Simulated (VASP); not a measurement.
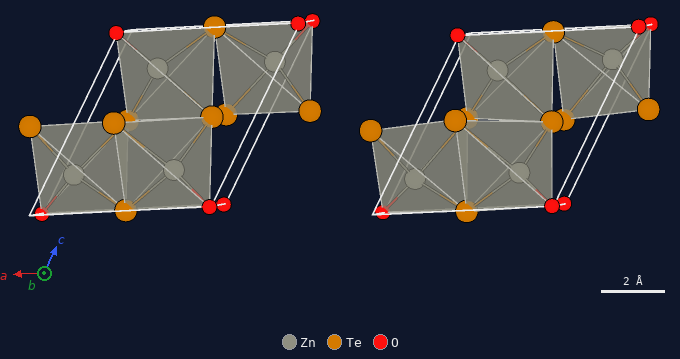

Two geometries of a crystal of Zn4Te3O (a generated structure, set up in P1), drawn at one scale. One is the start of a relaxation, the other its converged end. A polyhedral model of the cell of the calculation, reduced to other axes, seen from a free direction. Lengths and directions refer to the drawn axes.

Level of theory: Kohn-Sham DFT of a periodic cell, PBE, VASP PAW PBE potentials, recommended (VASP 6.6.1). (plane-wave cutoff 520 eV; k-point mesh 6 × 6 × 6; occupations gaussian; smearing width 0.15 eV; no spin polarisation)

Which geometry has the lower energy?

Answer. The left one is the relaxed one. The run lets cell and atoms move. The atom that moves furthest relative to the cell is a Zn atom (0.19 Å roughly along [−2 −1 −3]). Largest moves by element: Zn 0.19 Å, Te 0.16 Å, O 0.04 Å. Cell: a 5.805 → 5.827 Å (+0.4 %), b 5.919 → 5.824 Å (−1.6 %), c 6.875 → 7.002 Å (+1.8 %), α 114.8° → 114.6°, β 113.8° → 114.5°, γ 91.5° → 90.0°. Volume +0.8 %. Among the contacts that change: Te–Zn 2.886 → 2.653 Å, Te–Zn 2.930 → 2.753 Å, Te–Zn 2.494 → 2.650 Å, Te–Zn 2.596 → 2.744 Å. Among the angles between lasting bonds that change: Te–Zn–O 107.8° → 118.9°, Zn–O–Zn 102.4° → 110.3°, Te–Zn–O 125.0° → 117.1°. The space group stays P1 (No. 1). Over 19 geometry steps the energy falls by 0.572 eV per cell of the calculation. Largest force component: 1.2 eV/Å at the start, 0.018 eV/Å at the end. The pressure goes from 1.78 to −0.02 GPa.

Run time: the PBE cell relaxation behind this (8 atoms in its input) needed 21 min on 8 MPI ranks of Intel Xeon Platinum 8488C (Sapphire Rapids). Command: `mpirun -np 8 vasp_std > vasp.out`. The host was shared with other jobs, which can slow a run.

Refining the calculation:

The output of the VASP run above holds a warning:

```
You have a (more or less) 'small supercell' and for smaller cells
it is recommended to use the reciprocal-space projection scheme!
The real-space optimization is not efficient for small cells and it
is also less accurate ...
Therefore, set LREAL=.FALSE. in the INCAR file.
```

LREAL = Auto evaluates the projectors on a real-space grid. That approximation is meant to save time in large cells, and LREAL = .FALSE. avoids its error.

The run was repeated with this line in the INCAR, all else as before:

```
LREAL = .FALSE.
```

The warning no longer appears.

|  | first run | second run |
| --- | --- | --- |
| relaxed length of the third cell vector (Å) | 7.002 | 6.995 |

Here the values hardly move, which could only be known by checking. The table's cell vectors are those of the input file, which needn't be the axes named or drawn above.

Both runs used VASP 6.6.1, the later one in a build with local bug fixes. The second took 83 min on one core of an Intel Xeon 6975P-C, on a shared host.
